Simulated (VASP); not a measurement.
# 2H-WSe2 monolayer and its bilayer, part 5 of 8

What are the lattice, gap and band positions of 2H-WSe2 monolayer, and what does a second sheet change?

VASP 6.6.1, plane waves and PAW; the level of theory is named at each step.

So far, gap on the k-mesh (eV): step 2 (relaxing the monolayer) 1.64; step 5 (the slab in a field, field -0.1) 1.64; step 8 (a rigid stacking) 1.14; step 13 (relaxing the bilayer) 1.29.

## (14) Levels and bands of the bilayer

Level of this step: PBE with D3(BJ), no spin polarisation; plane waves and PAW (W, Se) (VASP).

The same static run as for one sheet shows what the neighbour does to the levels.

Input file INCAR:

```
SYSTEM = WSe2
PREC = Normal
ENCUT = 350
EDIFF = 1E-06
NELM = 120
ISMEAR = 0
SIGMA = 0.03
LREAL = .FALSE.
ALGO = Fast
GGA = PE
IVDW = 12
NBANDS = 24
LASPH = .TRUE.
LORBIT = 11
LWAVE = .FALSE.
LCHARG = .FALSE.
KPAR = 4
IDIPOL = 3
LDIPOL = .TRUE.
DIPOL = 0.5 0.5 0.5
LVHAR = .TRUE.
LVACPOTAV = .TRUE.
NEDOS = 1500
```

Input file POSCAR:

```
WSe2
1.0
    3.2786754165      0.0000000000      0.0000000000
   -1.6393377083      2.8394162015      0.0000000000
    0.0000000000      0.0000000000     26.8410221296
W Se
2 4
Direct
    0.3333333300      0.6666666700      0.3806362543
    0.6666666700      0.3333333300      0.6193637457
    0.6666666700      0.3333333300      0.3178981158
    0.6666666700      0.3333333300      0.4433634617
    0.3333333300      0.6666666700      0.5566365383
    0.3333333300      0.6666666700      0.6821018842
```

Input file KPOINTS:

```
Automatic mesh
0
Gamma
12 12 1
0 0 0
```

Input file KPOINTS_OPT:

```
Line mode
14
Line-mode
Reciprocal
  0.00000000   0.00000000   0.00000000 GAMMA
  0.50000000   0.00000000   0.00000000 M

  0.50000000   0.00000000   0.00000000 M
  0.33333333   0.33333333   0.00000000 K

  0.33333333   0.33333333   0.00000000 K
  0.00000000   0.00000000   0.00000000 GAMMA
```

Potentials, in the order of the species: W and Se (PBE family, release 64).

Command:

```sh
$ mpirun -np 4 vasp_std
```

Output:

```text
[... set-up lines as in an earlier step ...]
 entering main loop
       N       E                     dE             d eps       ncg     rms          rms(c)
DAV:   1     0.209157303151E+03    0.20916E+03   -0.11205E+04   928   0.873E+02
DAV:   2    -0.232589749968E+02   -0.23242E+03   -0.22582E+03  1352   0.204E+02
DAV:   3    -0.447787243650E+02   -0.21520E+02   -0.21383E+02  1184   0.703E+01
[... 12 lines left out ...]
RMM:  16    -0.432592008015E+02   -0.59100E-04   -0.16708E-05  1170   0.159E-02    0.287E-02
RMM:  17    -0.432592328519E+02   -0.32050E-04   -0.71784E-06   933   0.940E-03    0.254E-02
RMM:  18    -0.432592536767E+02   -0.20825E-04   -0.29081E-06   835   0.666E-03    0.575E-03
RMM:  19    -0.432592605122E+02   -0.68355E-05   -0.25790E-06   799   0.537E-03    0.381E-03
RMM:  20    -0.432592684559E+02   -0.79436E-05   -0.46816E-07   680   0.299E-03    0.601E-03
RMM:  21    -0.432592770657E+02   -0.86098E-05   -0.57082E-07   634   0.219E-03    0.345E-03
RMM:  22    -0.432592784872E+02   -0.14215E-05   -0.11401E-07   436   0.152E-03    0.210E-03
RMM:  23    -0.432592799311E+02   -0.14440E-05   -0.14764E-07   478   0.158E-03    0.311E-04
RMM:  24    -0.432592800075E+02   -0.76348E-07   -0.38863E-08   329   0.130E-03
 [... a notice as in an earlier step ...]

   1 F= -.45686255E+02 E0= -.45686255E+02  d E =-.336578E-12
 Start KPOINTS_OPT (optional k-point list driver)
k-point batch [1-19\42]
       N       E                     dE             ncg
DAV:   1     0.104592424599E+04   -0.10989E+05      912
DAV:   2    -0.326792540525E+04   -0.43138E+04     1408
DAV:   3    -0.368165023582E+04   -0.41372E+03     1160
DAV:   4    -0.369267563681E+04   -0.11025E+02     1360
DAV:   5    -0.369290381822E+04   -0.22818E+00     1136
DAV:   6    -0.369291489708E+04   -0.11079E-01     1440
DAV:   7    -0.369291520888E+04   -0.31181E-03     1192
DAV:   8    -0.369291521344E+04   -0.45583E-05     1064
DAV:   9    -0.369291521375E+04   -0.30447E-06      816
[...]
k-point batch [39-42\42]
       N       E                     dE             ncg
DAV:   1     0.140844213474E+05    0.73154E+02      192
DAV:   2     0.132408303375E+05   -0.84359E+03      280
DAV:   3     0.131331040650E+05   -0.10773E+03      264
DAV:   4     0.131293667338E+05   -0.37373E+01      272
DAV:   5     0.131292363832E+05   -0.13035E+00      272
DAV:   6     0.131292316828E+05   -0.47005E-02      288
DAV:   7     0.131292314929E+05   -0.18989E-03      304
DAV:   8     0.131292314906E+05   -0.22814E-05      256
DAV:   9     0.131292314905E+05   -0.10410E-06      184
```

It took 45 s on 4 MPI ranks of AMD EPYC 7R43, shared host; peak memory 0.86 GiB.

OUTCAR, selected parts (step 14):

```text
   NELECT =      36.0000    total number of electrons

 E-fermi :   0.0969

 k-point     1 :       0.0000    0.0000    0.0000
  band No.  band energies     occupation
    ...
     14      -1.3457      2.00000
     15      -1.3121      2.00000
     16      -1.3121      2.00000
     17      -0.7757      2.00000
     18      -0.0361      2.00000
     19       2.8053      0.00000
     20       2.8078      0.00000
     21       2.8603      0.00000
     22       2.9113      0.00000
     23       2.9637      0.00000
    ...

 Edisp (eV)   -2.42698

  Total      -0.14960    -0.14960    -0.18177     0.00000    -0.00000    -0.00000
  in kB      -0.95919    -0.95919    -1.16549     0.00000    -0.00000    -0.00000
  external pressure =       -1.03 kB  Pullay stress =        0.00 kB

 POSITION                                       TOTAL-FORCE (eV/Angst)
 -----------------------------------------------------------------------------------
     -0.00000      1.89294     10.21667         0.000000      0.000000      0.005364
      1.63934      0.94647     16.62436         0.000000     -0.000000     -0.005364
      1.63934      0.94647      8.53271        -0.000000      0.000000      0.002181
      1.63934      0.94647     11.90033        -0.000000      0.000000     -0.004212
     -0.00000      1.89294     14.94069         0.000000      0.000000      0.004212
     -0.00000      1.89294     18.30831        -0.000000     -0.000000     -0.002181
 -----------------------------------------------------------------------------------
    total drift:                                0.000000     -0.000000      0.000000

  FREE ENERGIE OF THE ION-ELECTRON SYSTEM (eV)
  ---------------------------------------------------
  free  energy   TOTEN  =       -45.6862551776 eV

  energy  without entropy=      -45.6862551776  energy(sigma->0) =      -45.68625518

 vacuum level on the upper side and lower side of the slab         4.903         4.903

[... 9 parts as in an earlier step ...]

[... 9 further parts left out ...]
```

This step gave:

```
electronic cycles                                 : 24
Fermi energy                                      : 0.0969 eV
least gap on mesh and path                        : 1.273 eV
least direct gap on mesh and path                 : 1.621 eV
vacuum levels                                     : 4.903, 4.903 eV
ionisation potentials of the upper and lower face : 4.939, 4.939 eV
electron affinities of the upper and lower face   : 3.666, 3.666 eV
```

Electronic bands along the path, in eV, zero at the valence-band top; v1 is the highest filled band, c1 the lowest empty one:

| point | v4 | v3 | v2 | v1 | c1 | c2 | c3 | c4 |
| --- | --- | --- | --- | --- | --- | --- | --- | --- |
| Γ | -1.28 | -1.28 | -0.74 | 0.00 | 2.84 | 2.85 | 2.89 | 2.95 |
| M | -1.21 | -1.13 | -1.06 | -0.91 | 2.32 | 2.35 | 2.56 | 2.77 |
| K | -2.49 | -2.49 | -0.22 | -0.07 | 1.55 | 1.55 | 2.27 | 2.93 |
| Γ | -1.28 | -1.28 | -0.74 | 0.00 | 2.84 | 2.84 | 2.89 | 2.90 |

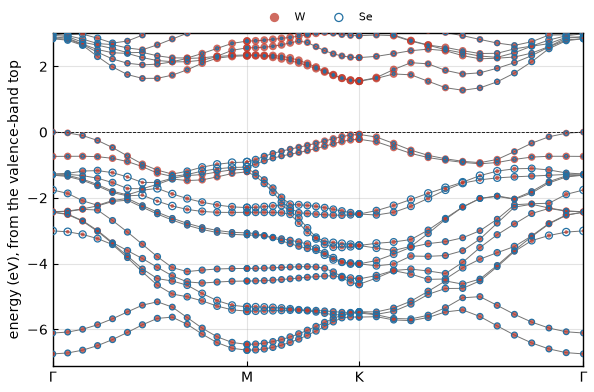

Electronic bands along the path; dots are coloured as in the legend, and their area grows with the weight.

The planar average of the electrostatic potential oscillates, so the rows of the table below give means over windows of 2.5 Å about each position, cut where the curve ends. Its maxima inside the range that stand out by 2 % of the span (Å: eV): 9.4: -5.28, 11.0: -5.26, 13.4: 3.69, 15.9: -5.26, 17.5: -5.28. Its minima: 8.6: -10.6, 10.2: -9.09, 11.7: -10.7, 15.1: -10.7, 16.6: -9.09, 18.2: -10.6.

Zero at the Fermi level. Table of planar average of the electrostatic potential by height; means over each step:

| height (Å) | planar average of the electrostatic potential (eV) |
| --- | --- |
| 0.0 | 4.81 |
| 2.5 | 4.81 |
| 5.0 | 4.80 |
| 7.5 | -1.02 |
| 10.0 | -7.42 |
| 12.5 | -3.63 |
| 15.0 | -6.18 |
| 17.5 | -8.41 |
| 20.0 | 2.86 |
| 22.5 | 4.81 |
| 25.0 | 4.81 |

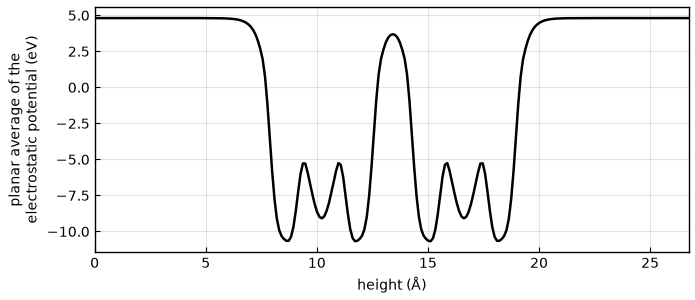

Planar average of the electrostatic potential, plotted against height.

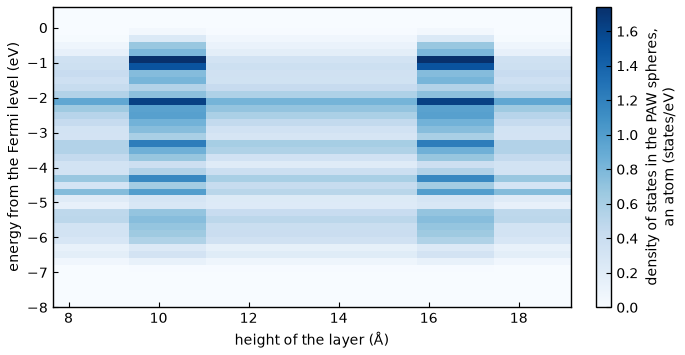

Density of states in the PAW spheres, an atom over height of the layer and energy from the Fermi level.

The map of layer states is cut here 0.5 eV above the Fermi level, so it leaves out the states above that.

The vacuum level lies 4.94 eV above the highest filled level at the upper face; both faces agree, as the slab has next to no dipole.

The program found no field-free point at its default tolerance, but its printed level agrees with the flat part of the planar average.

## (15) Series over the interlayer distance, gap between the sheets 2.64

The two sheets are moved rigidly, to map the binding curve.

INCAR: that of step 14 with these lines changed.

```diff
@@ -20,4 +20 @@
 DIPOL = 0.5 0.5 0.5
-LVHAR = .TRUE.
-LVACPOTAV = .TRUE.
-NEDOS = 1500
```

Input file POSCAR:

```
WSe2
1.0
    3.2786754165      0.0000000000      0.0000000000
   -1.6393377083      2.8394162015      0.0000000000
    0.0000000000      0.0000000000     26.8410221296
W Se
2 4
Direct
    0.3333333300      0.6666666700      0.3880875354
    0.6666666700      0.3333333300      0.6119124646
    0.6666666700      0.3333333300      0.3253493969
    0.6666666700      0.3333333300      0.4508147428
    0.3333333300      0.6666666700      0.5491852572
    0.3333333300      0.6666666700      0.6746506031
```

KPOINTS is that of step 14.

Command:

```sh
$ mpirun -np 4 vasp_std
```

Output:

```text
[... set-up lines as in an earlier step ...]
 entering main loop
       N       E                     dE             d eps       ncg     rms          rms(c)
DAV:   1     0.211486816350E+03    0.21149E+03   -0.11213E+04   920   0.873E+02
DAV:   2    -0.230929382293E+02   -0.23458E+03   -0.22784E+03  1408   0.205E+02
DAV:   3    -0.445847738934E+02   -0.21492E+02   -0.21352E+02  1184   0.708E+01
DAV:   4    -0.450902042564E+02   -0.50543E+00   -0.50307E+00  1272   0.123E+01
DAV:   5    -0.451047772597E+02   -0.14573E-01   -0.14567E-01  1216   0.184E+00    0.318E+01
RMM:   6    -0.434290241485E+02    0.16758E+01   -0.66099E+00  1007   0.104E+01    0.117E+01
RMM:   7    -0.430881057922E+02    0.34092E+00   -0.14828E+00   966   0.617E+00    0.699E+00
RMM:   8    -0.430919812050E+02   -0.38754E-02   -0.68052E-01  1052   0.386E+00    0.163E+00
RMM:   9    -0.430898510763E+02    0.21301E-02   -0.15046E-01  1125   0.216E+00    0.122E+00
RMM:  10    -0.430876362389E+02    0.22148E-02   -0.27241E-02  1153   0.706E-01    0.130E+00
RMM:  11    -0.430874813554E+02    0.15488E-03   -0.79207E-03  1207   0.372E-01    0.512E-01
RMM:  12    -0.430875383441E+02   -0.56989E-04   -0.19814E-03  1317   0.171E-01    0.285E-01
RMM:  13    -0.430875198085E+02    0.18536E-04   -0.42150E-04  1229   0.848E-02    0.142E-01
RMM:  14    -0.430876263695E+02   -0.10656E-03   -0.14085E-04  1237   0.485E-02    0.173E-02
RMM:  15    -0.430877403797E+02   -0.11401E-03   -0.34140E-05  1222   0.258E-02    0.414E-02
RMM:  16    -0.430878135127E+02   -0.73133E-04   -0.18946E-05  1145   0.160E-02    0.354E-02
RMM:  17    -0.430878573316E+02   -0.43819E-04   -0.79060E-06   987   0.113E-02    0.260E-02
RMM:  18    -0.430878774354E+02   -0.20104E-04   -0.53249E-06   942   0.814E-03    0.450E-03
RMM:  19    -0.430878826934E+02   -0.52580E-05   -0.13152E-06   768   0.464E-03    0.478E-03
RMM:  20    -0.430878895669E+02   -0.68734E-05   -0.46764E-07   689   0.284E-03    0.332E-03
RMM:  21    -0.430878949634E+02   -0.53965E-05   -0.37711E-07   644   0.222E-03    0.384E-03
RMM:  22    -0.430878976669E+02   -0.27035E-05   -0.20104E-07   506   0.175E-03    0.429E-04
RMM:  23    -0.430878983633E+02   -0.69642E-06   -0.91162E-08   417   0.146E-03
   1 F= -.45611535E+02 E0= -.45611535E+02  d E =-.191308E-11
```

The job ended after 29 s (4 MPI ranks; peak memory 0.73 GiB; 1.9 min of CPU time).

Parts of OUTCAR (step 15):

```text
   NELECT =      36.0000    total number of electrons

 E-fermi :   0.4369

 k-point     1 :       0.0000    0.0000    0.0000
  band No.  band energies     occupation
    ...
     14      -1.3831      2.00000
     15      -1.2985      2.00000
     16      -1.2985      2.00000
     17      -0.7600      2.00000
     18       0.3099      2.00000
     19       2.6693      0.00000
     20       2.6698      0.00000
     21       2.8536      0.00000
     22       2.8695      0.00000
     23       2.9587      0.00000
    ...

 Edisp (eV)   -2.52364

  Total      -0.03102    -0.03102     1.38476     0.00000     0.00000    -0.00000
  in kB      -0.19892    -0.19892     8.87886     0.00000     0.00000    -0.00000
  external pressure =        2.83 kB  Pullay stress =        0.00 kB

 POSITION                                       TOTAL-FORCE (eV/Angst)
 -----------------------------------------------------------------------------------
     -0.00000      1.89294     10.41667         0.000000     -0.000000     -0.100148
      1.63934      0.94647     16.42436         0.000000      0.000000      0.100148
      1.63934      0.94647      8.73271        -0.000000     -0.000000      0.006497
      1.63934      0.94647     12.10033        -0.000000      0.000000     -0.373810
     -0.00000      1.89294     14.74069         0.000000      0.000000      0.373810
     -0.00000      1.89294     18.10831         0.000000      0.000000     -0.006497
 -----------------------------------------------------------------------------------
    total drift:                                0.000000     -0.000000     -0.000000

  FREE ENERGIE OF THE ION-ELECTRON SYSTEM (eV)
  ---------------------------------------------------
  free  energy   TOTEN  =       -45.6115349301 eV

  energy  without entropy=      -45.6115349301  energy(sigma->0) =      -45.61153493

 vacuum level on the upper side and lower side of the slab         4.820         4.820

[... 8 parts as in an earlier step ...]

[... 10 further parts left out ...]
```

This step gave:

```
electronic cycles              : 23
free energy (TOTEN)            : -45.61 eV
Fermi energy                   : 0.4369 eV
gap on the k-mesh              : 0.8892 eV
least direct gap on the k-mesh : 1.587 eV
```

Force by atom:

```
atom  x (eV/Å)  y (eV/Å)  z (eV/Å)   size
  W1     0.000     0.000    -0.100  0.100
  W2     0.000     0.000     0.100  0.100
 Se3     0.000     0.000     0.006  0.006
 Se4     0.000     0.000    -0.374  0.374
 Se5     0.000     0.000     0.374  0.374
 Se6     0.000     0.000    -0.006  0.006
```

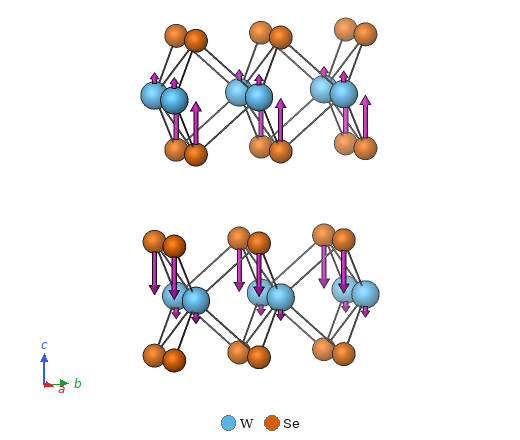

Force as arrows, the longest 0.374 eV/Å. 2×3×1 cells are drawn.

Energy at zero smearing: -45.61153 eV.

## (16) Series over the interlayer distance, gap between the sheets 2.84

INCAR is that of step 15.

Input file POSCAR:

```
WSe2
1.0
    3.2786754165      0.0000000000      0.0000000000
   -1.6393377083      2.8394162015      0.0000000000
    0.0000000000      0.0000000000     26.8410221296
W Se
2 4
Direct
    0.3333333300      0.6666666700      0.3843618948
    0.6666666700      0.3333333300      0.6156381052
    0.6666666700      0.3333333300      0.3216237563
    0.6666666700      0.3333333300      0.4470891022
    0.3333333300      0.6666666700      0.5529108978
    0.3333333300      0.6666666700      0.6783762437
```

KPOINTS is that of step 15.

Command:

```sh
$ mpirun -np 4 vasp_std
```

Output:

```text
[... set-up lines as in an earlier step ...]
 entering main loop
       N       E                     dE             d eps       ncg     rms          rms(c)
DAV:   1     0.209627845431E+03    0.20963E+03   -0.11214E+04   928   0.873E+02
DAV:   2    -0.235600487988E+02   -0.23319E+03   -0.22671E+03  1408   0.204E+02
DAV:   3    -0.447251403954E+02   -0.21165E+02   -0.21039E+02  1168   0.701E+01
DAV:   4    -0.452153552574E+02   -0.49021E+00   -0.48806E+00  1288   0.121E+01
[...]
RMM:  22    -0.431981321172E+02   -0.16222E-05   -0.11758E-07   435   0.155E-03    0.252E-03
RMM:  23    -0.431981338310E+02   -0.17137E-05   -0.12485E-07   455   0.153E-03    0.915E-04
RMM:  24    -0.431981343164E+02   -0.48550E-06   -0.64989E-08   369   0.136E-03
   1 F= -.45671863E+02 E0= -.45671863E+02  d E =-.341942E-15
```

The job ended after 29 s (4 MPI ranks; peak memory 0.73 GiB; 1.8 min of CPU time).

From OUTCAR (step 16):

```text
 Edisp (eV)   -2.47373

  Total      -0.11183    -0.11183     0.40330     0.00000     0.00000     0.00000
  in kB      -0.71705    -0.71705     2.58590     0.00000     0.00000     0.00000
  external pressure =        0.38 kB  Pullay stress =        0.00 kB

 POSITION                                       TOTAL-FORCE (eV/Angst)
 -----------------------------------------------------------------------------------
     -0.00000      1.89294     10.31667        -0.000000      0.000000     -0.030744
      1.63934      0.94647     16.52436         0.000000     -0.000000      0.030744
      1.63934      0.94647      8.63271        -0.000000      0.000000      0.004288
      1.63934      0.94647     12.00033         0.000000     -0.000000     -0.138355
     -0.00000      1.89294     14.84069        -0.000000      0.000000      0.138355
     -0.00000      1.89294     18.20831         0.000000     -0.000000     -0.004288
 -----------------------------------------------------------------------------------
    total drift:                                0.000000      0.000000      0.000000

  FREE ENERGIE OF THE ION-ELECTRON SYSTEM (eV)
  ---------------------------------------------------
  free  energy   TOTEN  =       -45.6718628875 eV

  energy  without entropy=      -45.6718628875  energy(sigma->0) =      -45.67186289

[... 2 parts as in an earlier step ...]

[... 1 further part left out ...]
[key lines of the parts left out:]
E-fermi :   0.2738
```

Energy at zero smearing: -45.67186 eV.

## (17) Series over the interlayer distance, gap between the sheets 3.04

INCAR is that of step 16.

Input file POSCAR:

```
WSe2
1.0
    3.2786754165      0.0000000000      0.0000000000
   -1.6393377083      2.8394162015      0.0000000000
    0.0000000000      0.0000000000     26.8410221296
W Se
2 4
Direct
    0.3333333300      0.6666666700      0.3806362543
    0.6666666700      0.3333333300      0.6193637457
    0.6666666700      0.3333333300      0.3178981158
    0.6666666700      0.3333333300      0.4433634617
    0.3333333300      0.6666666700      0.5566365383
    0.3333333300      0.6666666700      0.6821018842
```

KPOINTS is that of step 16.

Command:

```sh
$ mpirun -np 4 vasp_std
```

Output:

```text
[... set-up lines as in an earlier step ...]
 entering main loop
       N       E                     dE             d eps       ncg     rms          rms(c)
DAV:   1     0.209157303150E+03    0.20916E+03   -0.11205E+04   928   0.873E+02
[... 17 cycles as in an earlier step ...]
RMM:  19    -0.432592605123E+02   -0.68355E-05   -0.25790E-06   799   0.537E-03    0.381E-03
RMM:  20    -0.432592684558E+02   -0.79436E-05   -0.46816E-07   680   0.299E-03    0.601E-03
RMM:  21    -0.432592770658E+02   -0.86099E-05   -0.57082E-07   634   0.219E-03    0.345E-03
RMM:  22    -0.432592784872E+02   -0.14214E-05   -0.11401E-07   436   0.152E-03    0.210E-03
RMM:  23    -0.432592799311E+02   -0.14440E-05   -0.14763E-07   478   0.158E-03    0.311E-04
RMM:  24    -0.432592800075E+02   -0.76357E-07   -0.38861E-08   329   0.130E-03
   1 F= -.45686255E+02 E0= -.45686255E+02  d E =-.618388E-12
```

It took 32 s on 4 MPI ranks; peak memory 0.77 GiB; 2.1 min of CPU time.

From OUTCAR (step 17):

```text
 Edisp (eV)   -2.42698

  Total      -0.14960    -0.14960    -0.18177     0.00000     0.00000    -0.00000
  in kB      -0.95919    -0.95919    -1.16549     0.00000     0.00000    -0.00000
  external pressure =       -1.03 kB  Pullay stress =        0.00 kB

 POSITION                                       TOTAL-FORCE (eV/Angst)
 -----------------------------------------------------------------------------------
     -0.00000      1.89294     10.21667        -0.000000     -0.000000      0.005364
      1.63934      0.94647     16.62436        -0.000000      0.000000     -0.005364
      1.63934      0.94647      8.53271        -0.000000      0.000000      0.002181
      1.63934      0.94647     11.90033        -0.000000     -0.000000     -0.004212
     -0.00000      1.89294     14.94069         0.000000      0.000000      0.004212
     -0.00000      1.89294     18.30831         0.000000     -0.000000     -0.002181
 -----------------------------------------------------------------------------------
    total drift:                                0.000000     -0.000000      0.000000

[... 4 parts as in an earlier step ...]

[... 1 further part left out ...]
[key lines of the parts left out:]
E-fermi :   0.0948
```

Energy at zero smearing: -45.68626 eV.

## Correction: empty bands that hadn't converged along the path

The work-function run in step 14 has 24 bands, only 6 of them empty. An iterative solver converges its highest bands last, so on the path of KPOINTS_OPT the upper empty ones can be left too high. It shows where a point of the path comes twice with unlike levels, or where levels that symmetry makes equal are split.

Below, "first run" is the work-function run in step 14. The reruns have more bands, so that the tabulated ones lie well below the top. Changes from the first run's INCAR to the rerun's:

```diff
-NBANDS = 24
+NBANDS = 48
```

The runs side by side (c1 is the lowest empty band, counted from the valence top; where the path meets a point more than once, the visit that was furthest off is given):

| run | bands | level c4 at Γ (eV) | level c2 at Γ (eV) | level c3 at Γ (eV) | wall time |
| --- | --- | --- | --- | --- | --- |
| first run | 24 | 2.95 | 2.85 | 2.89 | 45 s on 4 ranks |
| the same again | 24 | 2.95 | 2.85 | 2.89 | 33 s on 4 ranks |
| test | 32 | 2.89 | 2.84 | 2.89 | 28 s on 4 ranks |
| rerun | 48 | 2.89 | 2.84 | 2.89 | 36 s on 4 ranks |

The last two rows agree within 0.01 eV, so the tabulated values have converged to about that. The first run was on 4 MPI ranks of AMD EPYC 7R43 (Zen 3), shared host. The later ones used another build of VASP 6.6.1, on AMD EPYC (Zen 4 and Zen 5) in virtual machines on shared hosts, so their times compare only roughly.

The level c4 at Γ goes from 2.95 to 2.89 eV. Over the whole path, the first run's four lowest empty bands were off by up to 2, 8, 3 and 54 meV, from c1 to c4. The tabulated levels of this run are uncertain by as much. Its gap holds to within 0.001 eV.

[end of part 5 of 8]

[Lines on the potential files, build, host, timing and source positions are cut from VASP's logs without a mark.]

[Logs are printed without paths, hosts, clocks, repeated set-up lines and the standing remarks that a program may print on its own settings, such as how far it seeks lower states.]

[Hosts, paths, dates, database ids (printed as entryN), source tags and the programs' standing remarks are cut or masked in the printed files.]

[Runs that stopped without an error message from VASP are left out.]

[In band tables of VASP the shares of atoms and orbitals are scaled to a sum of 1 inside the atoms' spheres.]
